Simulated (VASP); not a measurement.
# Geometry relaxation of RbTe$_{4}$ (part 1 of 3)

RbTe$_{4}$ (P4/mmm, 5 atoms in the cell), computed with Kohn-Sham DFT of a periodic cell, PBE with D3(BJ), VASP PAW PBE potentials, recommended, no spin polarisation (VASP 6.6.1).

The structure was built on a prototype by a generator; it need not be a known phase. It belongs to a series of runs on one base structure; here: Rb between sheets of the Te type, stage 2 (P4/mmm, No. 123).

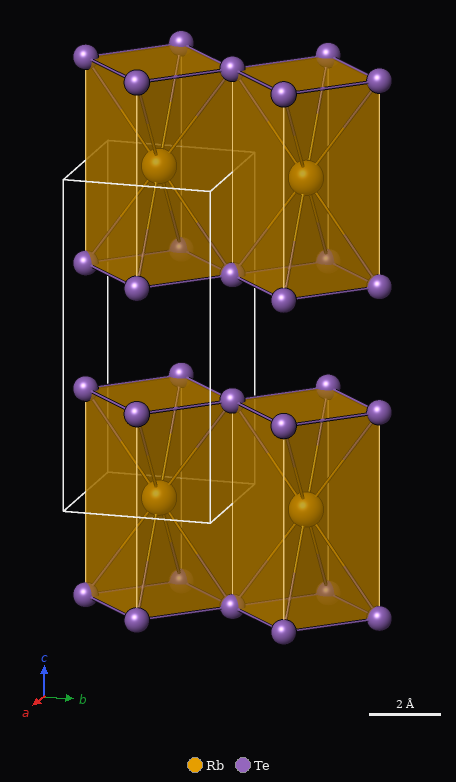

*The structure as given in the input (polyhedral view of the cell of the calculation, repeated 1 × 2 × 1, seen slightly off an axis; polyhedra are completed across the faces of the cell).*

### INCAR
```
SYSTEM = RbTe4
PREC = Accurate ; ENCUT = 600
EDIFF = 1E-6 ; ISMEAR = 0
SIGMA = 0.1 ; LREAL = .FALSE.
LASPH = .TRUE. ; NELM = 80
ALGO = Fast ; ISIF = 3
LWAVE = .FALSE. ; LCHARG = .FALSE.
GGA = PE ; IVDW = 12
IBRION = 2 ; NSW = 100
EDIFFG = -0.01
```

### KPOINTS
```
Automatic mesh
0
G
  10 10 4
  0 0 0
```

### POSCAR
```
RbTe4
1.0
    4.3480951112      0.0000000000      0.0000000000
    0.0000000000      4.3480951112      0.0000000000
    0.0000000000      0.0000000000      9.7509707172
Rb Te
1 4
Direct
    0.5000000000      0.5000000000      0.0000000000
    0.5000000000      0.0000000000      0.6892188900
    0.0000000000      0.5000000000      0.6892188900
    0.5000000000      0.0000000000      0.3107811100
    0.0000000000      0.5000000000      0.3107811100
```

Machine: 1 thread of Intel Xeon (Sapphire Rapids), 288 GiB of memory available, shared host.

Run as:
```bash
mpirun -np 1 vasp_std > vasp.out
```

### OSZICAR
```
N       E                     dE             d eps       ncg     rms          rms(c)
DAV:   1     0.202719761279E+03    0.20272E+03   -0.13480E+04  2520   0.148E+03
DAV:   2     0.383915947196E+01   -0.19888E+03   -0.19268E+03  3480   0.233E+02
DAV:   3    -0.141477151871E+02   -0.17987E+02   -0.17615E+02  3380   0.727E+01
DAV:   4    -0.148844373905E+02   -0.73672E+00   -0.73093E+00  3768   0.134E+01
DAV:   5    -0.149098052092E+02   -0.25368E-01   -0.25269E-01  3504   0.215E+00    0.128E+01
RMM:   6    -0.148471729789E+02    0.62632E-01   -0.70246E-02  2527   0.134E+00    0.785E+00
RMM:   7    -0.148407044301E+02    0.64685E-02   -0.14829E-01  2561   0.200E+00    0.289E-01
RMM:   8    -0.148422448928E+02   -0.15405E-02   -0.38828E-02  2678   0.883E-01    0.105E-01
RMM:   9    -0.148434846833E+02   -0.12398E-02   -0.72551E-03  3129   0.372E-01    0.927E-02
RMM:  10    -0.148440156032E+02   -0.53092E-03   -0.18086E-03  3328   0.187E-01    0.570E-02
RMM:  11    -0.148444052114E+02   -0.38961E-03   -0.89910E-04  3052   0.136E-01    0.174E-02
RMM:  12    -0.148444727065E+02   -0.67495E-04   -0.42067E-04  3687   0.696E-02    0.121E-02
RMM:  13    -0.148444962866E+02   -0.23580E-04   -0.13206E-04  3373   0.381E-02    0.506E-03
RMM:  14    -0.148445069787E+02   -0.10692E-04   -0.76961E-05  3017   0.267E-02    0.393E-03
RMM:  15    -0.148445098599E+02   -0.28811E-05   -0.31503E-05  2531   0.173E-02    0.255E-03
RMM:  16    -0.148445114125E+02   -0.15526E-05   -0.13736E-05  2252   0.123E-02    0.165E-03
RMM:  17    -0.148445122275E+02   -0.81503E-06   -0.65565E-06  2088   0.922E-03
   1 F= -.16652961E+02 E0= -.16644798E+02  d E =-.166530E+02
       N       E                     dE             d eps       ncg     rms          rms(c)
DAV:   1    -0.148621444184E+02   -0.17633E-01   -0.11400E-01  2860   0.169E+00    0.475E-01
RMM:   2    -0.148589223629E+02    0.32221E-02   -0.58829E-03  2645   0.427E-01    0.176E-01
RMM:   3    -0.148578065919E+02    0.11158E-02   -0.27057E-03  2652   0.268E-01    0.537E-02
RMM:   4    -0.148576904839E+02    0.11611E-03   -0.76076E-04  2778   0.132E-01    0.455E-02
RMM:   5    -0.148577000715E+02   -0.95877E-05   -0.12161E-04  3051   0.514E-02    0.373E-02
RMM:   6    -0.148577013308E+02   -0.12593E-05   -0.33916E-05  3016   0.310E-02    0.111E-02
RMM:   7    -0.148576980684E+02    0.32624E-05   -0.22388E-05  2957   0.218E-02    0.107E-02
RMM:   8    -0.148576987890E+02   -0.72055E-06   -0.64198E-06  2022   0.120E-02
   2 F= -.16653513E+02 E0= -.16645508E+02  d E =-.551861E-03
       N       E                     dE             d eps       ncg     rms          rms(c)
DAV:   1    -0.148550002816E+02    0.26978E-02   -0.65725E-03  2852   0.406E-01    0.115E-01
RMM:   2    -0.148548122669E+02    0.18801E-03   -0.34134E-04  2607   0.103E-01    0.426E-02
RMM:   3    -0.148547500050E+02    0.62262E-04   -0.15594E-04  2583   0.641E-02    0.128E-02
RMM:   4    -0.148547456345E+02    0.43705E-05   -0.42404E-05  2672   0.311E-02    0.109E-02
RMM:   5    -0.148547466453E+02   -0.10108E-05   -0.52496E-06  1819   0.115E-02    0.863E-03
RMM:   6    -0.148547476392E+02   -0.99396E-06   -0.18947E-06  1519   0.766E-03
   3 F= -.16653573E+02 E0= -.16645531E+02  d E =-.611742E-03
       N       E                     dE             d eps       ncg     rms          rms(c)
DAV:   1    -0.148544512326E+02    0.29541E-03   -0.52157E-05  2936   0.372E-02    0.122E-02
RMM:   2    -0.148544493334E+02    0.18992E-05   -0.30469E-06  1691   0.891E-03    0.441E-03
RMM:   3    -0.148544488271E+02    0.50629E-06   -0.16392E-06  1403   0.616E-03
   4 F= -.16653572E+02 E0= -.16645527E+02  d E =-.611029E-03
       N       E                     dE             d eps       ncg     rms          rms(c)
DAV:   1    -0.148557260048E+02   -0.12767E-02   -0.71993E-03  2740   0.424E-01    0.684E-02
RMM:   2    -0.148556475439E+02    0.78461E-04   -0.16019E-04  2556   0.725E-02    0.242E-02
RMM:   3    -0.148556168017E+02    0.30742E-04   -0.57963E-05  2567   0.410E-02    0.150E-02
RMM:   4    -0.148556134569E+02    0.33448E-05   -0.16457E-05  2668   0.214E-02    0.112E-02
RMM:   5    -0.148556131278E+02    0.32906E-06   -0.29922E-06  1749   0.946E-03
   5 F= -.16653673E+02 E0= -.16645603E+02  d E =-.101463E-03
       N       E                     dE             d eps       ncg     rms          rms(c)
DAV:   1    -0.148599283676E+02   -0.43149E-02   -0.64153E-02  2564   0.127E+00    0.204E-01
RMM:   2    -0.148592153494E+02    0.71302E-03   -0.14230E-03  2570   0.216E-01    0.712E-02
RMM:   3    -0.148589389202E+02    0.27643E-03   -0.51518E-04  2579   0.122E-01    0.460E-02
RMM:   4    -0.148589116520E+02    0.27268E-04   -0.15237E-04  2703   0.647E-02    0.340E-02
RMM:   5    -0.148589120493E+02   -0.39732E-06   -0.29731E-05  2943   0.292E-02    0.695E-03
RMM:   6    -0.148589124125E+02   -0.36312E-06   -0.10402E-05  2692   0.166E-02    0.269E-03
RMM:   7    -0.148589130663E+02   -0.65382E-06   -0.35729E-06  1814   0.879E-03
   6 F= -.16653793E+02 E0= -.16645663E+02  d E =-.220535E-03
       N       E                     dE             d eps       ncg     rms          rms(c)
DAV:   1    -0.148607150240E+02   -0.18026E-02   -0.79548E-03  2624   0.429E-01    0.446E-02
RMM:   2    -0.148607062703E+02    0.87538E-05   -0.32471E-04  2672   0.977E-02    0.213E-02
RMM:   3    -0.148606963067E+02    0.99636E-05   -0.58119E-05  2805   0.466E-02    0.971E-03
RMM:   4    -0.148606949857E+02    0.13209E-05   -0.14382E-05  2843   0.212E-02    0.760E-03
RMM:   5    -0.148606945912E+02    0.39455E-06   -0.30878E-06  1769   0.988E-03
   7 F= -.16653873E+02 E0= -.16645757E+02  d E =-.801216E-04
       N       E                     dE             d eps       ncg     rms          rms(c)
DAV:   1    -0.148636168217E+02   -0.29218E-02   -0.21884E-02  2544   0.712E-01    0.741E-02
RMM:   2    -0.148635907683E+02    0.26053E-04   -0.89737E-04  2649   0.162E-01    0.356E-02
RMM:   3    -0.148635633623E+02    0.27406E-04   -0.15786E-04  2768   0.773E-02    0.160E-02
RMM:   4    -0.148635605828E+02    0.27795E-05   -0.38873E-05  2934   0.352E-02    0.126E-02
RMM:   5    -0.148635602681E+02    0.31472E-06   -0.89546E-06  2325   0.160E-02
   8 F= -.16653916E+02 E0= -.16645826E+02  d E =-.123486E-03
       N       E                     dE             d eps       ncg     rms          rms(c)
DAV:   1    -0.148629710822E+02    0.58950E-03   -0.35282E-03  2600   0.291E-01    0.339E-02
RMM:   2    -0.148629619933E+02    0.90890E-05   -0.14758E-04  2524   0.674E-02    0.162E-02
RMM:   3    -0.148629568983E+02    0.50950E-05   -0.21279E-05  2676   0.301E-02    0.886E-03
RMM:   4    -0.148629557535E+02    0.11448E-05   -0.10032E-05  2689   0.170E-02    0.268E-03
RMM:   5    -0.148629562293E+02   -0.47573E-06   -0.19686E-06  1497   0.788E-03
   9 F= -.16653972E+02 E0= -.16645875E+02  d E =-.564499E-04
       N       E                     dE             d eps       ncg     rms          rms(c)
DAV:   1    -0.148611673716E+02    0.17884E-02   -0.32197E-02  2528   0.879E-01    0.105E-01
RMM:   2    -0.148610814823E+02    0.85889E-04   -0.13185E-03  2520   0.200E-01    0.492E-02
RMM:   3    -0.148610292913E+02    0.52191E-04   -0.18666E-04  2547   0.882E-02    0.256E-02
RMM:   4    -0.148610132213E+02    0.16070E-04   -0.95270E-05  2589   0.504E-02    0.939E-03
RMM:   5    -0.148610153392E+02   -0.21179E-05   -0.15697E-05  2672   0.217E-02    0.885E-03
RMM:   6    -0.148610159933E+02   -0.65416E-06   -0.20338E-06  1567   0.933E-03
  10 F= -.16654019E+02 E0= -.16645903E+02  d E =-.102983E-03
```

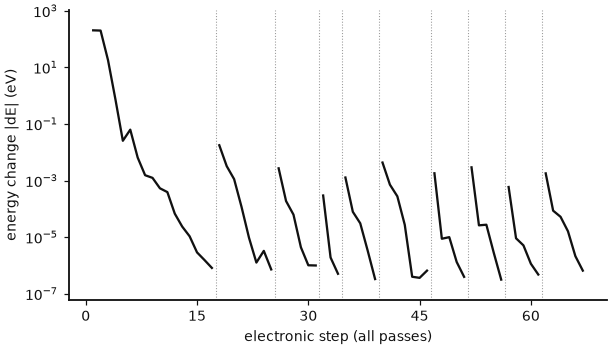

*Convergence of the self-consistent field: energy change |dE| against the electronic step. Each stretch between dotted lines is the SCF of one geometry step of a relaxation.*

The 10 ionic steps take 3 to 17 electronic steps each. The density is held fixed in the first few steps, and dE rises again when its update begins.

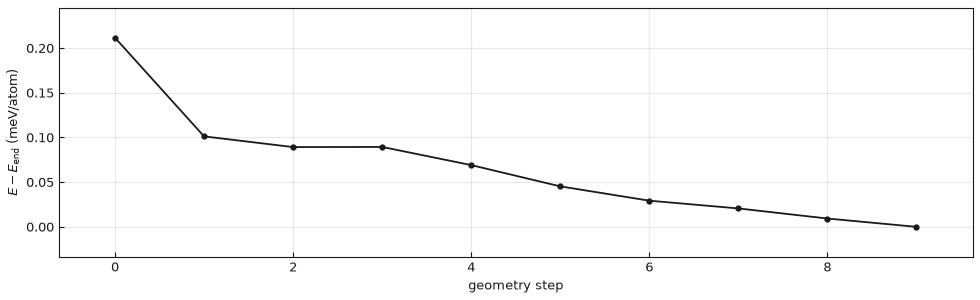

*Progress of the relaxation, step by step (steps are counted from 0).*

Over 9 geometry steps the energy falls by 0.2 meV per atom. The largest moves relative to the cell, 0.013 Å, are those of Te2, Te3, Te4 and Te5. Rb stays in place.  (Atoms are counted from 1 in the order of the input.)

### Parts of OUTCAR
```
SYSTEM = RbTe4
   PREC = Accurate
   ENCUT = 600
   EDIFF = 1E-6
   ISMEAR = 0
   LREAL = .FALSE.
   LASPH = .TRUE.
   NELM = 80
   ISIF = 3
   GGA = PE
   IVDW = 12
   IBRION = 2
   NSW = 100
   EDIFFG = -0.01
 IVDW          = 12
 VDW_S6        =  1.00000000  s6, scaling of the dipole-dipole dispersion
 VDW_S8        =  0.78750002  s8, scaling of the dipole-quadrupole dispersion
 VDW_A1        =  0.42890000  a1, scaling of the critical radii
 VDW_A2        =  4.44070005  a2, offset of the critical radii
 VDW_RADIUS    = 50.20216178  two-body interaction cutoff (in Angstroms)
 VDW_CNRADIUS  = 21.16708996  CN, coordination number cutoff (in Angstroms)

 ion  position               nearest neighbor table
   1  0.500  0.500  0.000-   2 3.73   3 3.73   4 3.73   5 3.73   2 3.73   4 3.73   3 3.73   5 3.73

   2  0.500  0.000  0.689-   3 3.07   3 3.07   3 3.07   3 3.07   1 3.73   1 3.73
   3  0.000  0.500  0.689-   2 3.07   2 3.07   2 3.07   2 3.07   1 3.73   1 3.73
   4  0.500  0.000  0.311-   5 3.07   5 3.07   5 3.07   5 3.07   1 3.73   1 3.73
   5  0.000  0.500  0.311-   4 3.07   4 3.07   4 3.07   4 3.07   1 3.73   1 3.73

  LATTYP: Found a simple tetragonal cell.
 ALAT       =     4.3480951112
 C/A-ratio  =     2.2425845037

  Lattice vectors:

 A1 = (   4.3480951112,   0.0000000000,   0.0000000000)
 A2 = (   0.0000000000,   4.3480951112,   0.0000000000)
 A3 = (   0.0000000000,   0.0000000000,   9.7509707172)

Analysis of symmetry for initial positions (statically):
=====================================================================
 Subroutine PRICEL returns:
 Original cell was already a primitive cell.

 Routine SETGRP: Setting up the symmetry group for a
 simple tetragonal supercell.

 Subroutine GETGRP returns: Found 16 space group operations
 (whereof 16 operations were pure point group operations)
 out of a pool of 16 trial point group operations.

The static configuration has the point symmetry D_4h.

Analysis of symmetry for dynamics (positions and initial velocities):
=====================================================================
 Subroutine PRICEL returns:
 Original cell was already a primitive cell.

 Routine SETGRP: Setting up the symmetry group for a
 simple tetragonal supercell.

 Subroutine GETGRP returns: Found 16 space group operations
 (whereof 16 operations were pure point group operations)
 out of a pool of 16 trial point group operations.

The dynamic configuration has the point symmetry D_4h.

 Subroutine INISYM returns: Found 16 space group operations
 (whereof 16 operations are pure point group operations),
 and found     1 'primitive' translations

----------------------------------------------------------------------------------------

                                     Primitive cell

  volume of cell :     184.3512

  direct lattice vectors                    reciprocal lattice vectors
     4.348095111  0.000000000  0.000000000     0.229985769  0.000000000  0.000000000
     0.000000000  4.348095111  0.000000000     0.000000000  0.229985769  0.000000000
     0.000000000  0.000000000  9.750970717     0.000000000  0.000000000  0.102553892

  length of vectors
     4.348095111  4.348095111  9.750970717     0.229985769  0.229985769  0.102553892

  position of ions in fractional coordinates (direct lattice)
     0.500000000  0.500000000  0.000000000
     0.500000000  0.000000000  0.689218890
     0.000000000  0.500000000  0.689218890
     0.500000000  0.000000000  0.310781110
     0.000000000  0.500000000  0.310781110

  ion indices of the primitive-cell ions
   primitive index   ion index
                 1           1
                 2           2
                 3           3
                 4           4
                 5           5

----------------------------------------------------------------------------------------

 KPOINTS: Automatic mesh

Automatic generation of k-mesh.
 Grid dimensions read from file:
 generate k-points for:   10   10    4

 Generating k-lattice:

  Cartesian coordinates                     Fractional coordinates (reciprocal lattice)
     0.022998577  0.000000000  0.000000000     0.100000000  0.000000000  0.000000000
     0.000000000  0.022998577  0.000000000     0.000000000  0.100000000  0.000000000
     0.000000000  0.000000000  0.025638473     0.000000000  0.000000000  0.250000000

  Length of vectors
     0.022998577  0.022998577  0.025638473

  Shift w.r.t. Gamma in fractional coordinates (k-lattice)
     0.000000000  0.000000000  0.000000000

 Subroutine IBZKPT returns following result:
 ===========================================

 Found     63 irreducible k-points:

 Following reciprocal coordinates:
            Coordinates               Weight
  0.000000  0.000000  0.000000      1.000000
  0.100000  0.000000  0.000000      4.000000
  0.200000  0.000000  0.000000      4.000000
  0.300000  0.000000  0.000000      4.000000
  0.400000  0.000000  0.000000      4.000000
  0.500000  0.000000  0.000000      2.000000
  0.100000  0.100000  0.000000      4.000000
  0.200000  0.100000  0.000000      8.000000
  0.300000  0.100000  0.000000      8.000000
  0.400000  0.100000  0.000000      8.000000
  0.500000  0.100000  0.000000      4.000000
  0.200000  0.200000  0.000000      4.000000
  0.300000  0.200000  0.000000      8.000000
  0.400000  0.200000  0.000000      8.000000
  0.500000  0.200000  0.000000      4.000000
  0.300000  0.300000  0.000000      4.000000
  0.400000  0.300000  0.000000      8.000000
  0.500000  0.300000  0.000000      4.000000
  0.400000  0.400000  0.000000      4.000000
  0.500000  0.400000  0.000000      4.000000
  0.500000  0.500000  0.000000      1.000000
  0.000000  0.000000  0.250000      2.000000
  0.100000  0.000000  0.250000      8.000000
  0.200000  0.000000  0.250000      8.000000
 [... further k-points ...]
```

(Continued in part 2 of 3.)

Run time: the PBE+D3(BJ) cell relaxation behind this (5 atoms in its input) took 18 min (wall time) on one MPI rank of Intel Xeon Platinum 8488C (Sapphire Rapids). The machine was shared with other jobs.

A closer look at the VASP input:

There is a warning in the output of the VASP run above:

```
Your highest band is occupied at some k-points! Unless you are
performing a calculation for an insulator or semiconductor, without
unoccupied bands, you have included TOO FEW BANDS!! Please increase
the parameter NBANDS in file INCAR to ensure that the highest band
is unoccupied at all k-points. It is always recommended to include
a few unoccupied bands to accelerate the convergence of
molecular-dynamics runs (even for insulators or semiconductors),
since the presence of unoccupied bands improves wavefunction
prediction and helps to suppress 'band-crossings'.
```

With 20 bands the highest one wasn't always empty. A run without an empty band can't tell whether further states should be occupied, and if they should, its results are off.

So the calculation was run again with this line in the INCAR, and nothing else changed:

```
NBANDS = 28
```

The warning no longer appears.

|  | first run | second run |
| --- | --- | --- |
| energy per atom, σ → 0 (eV) | -3.3292 | -3.3292 |

Here the values hardly move, which could only be known by checking.

Both runs used VASP 6.6.1, the later one in a build with local bug fixes. The second took 43 min on one core of an Intel Xeon Platinum 8375C, on a shared host.
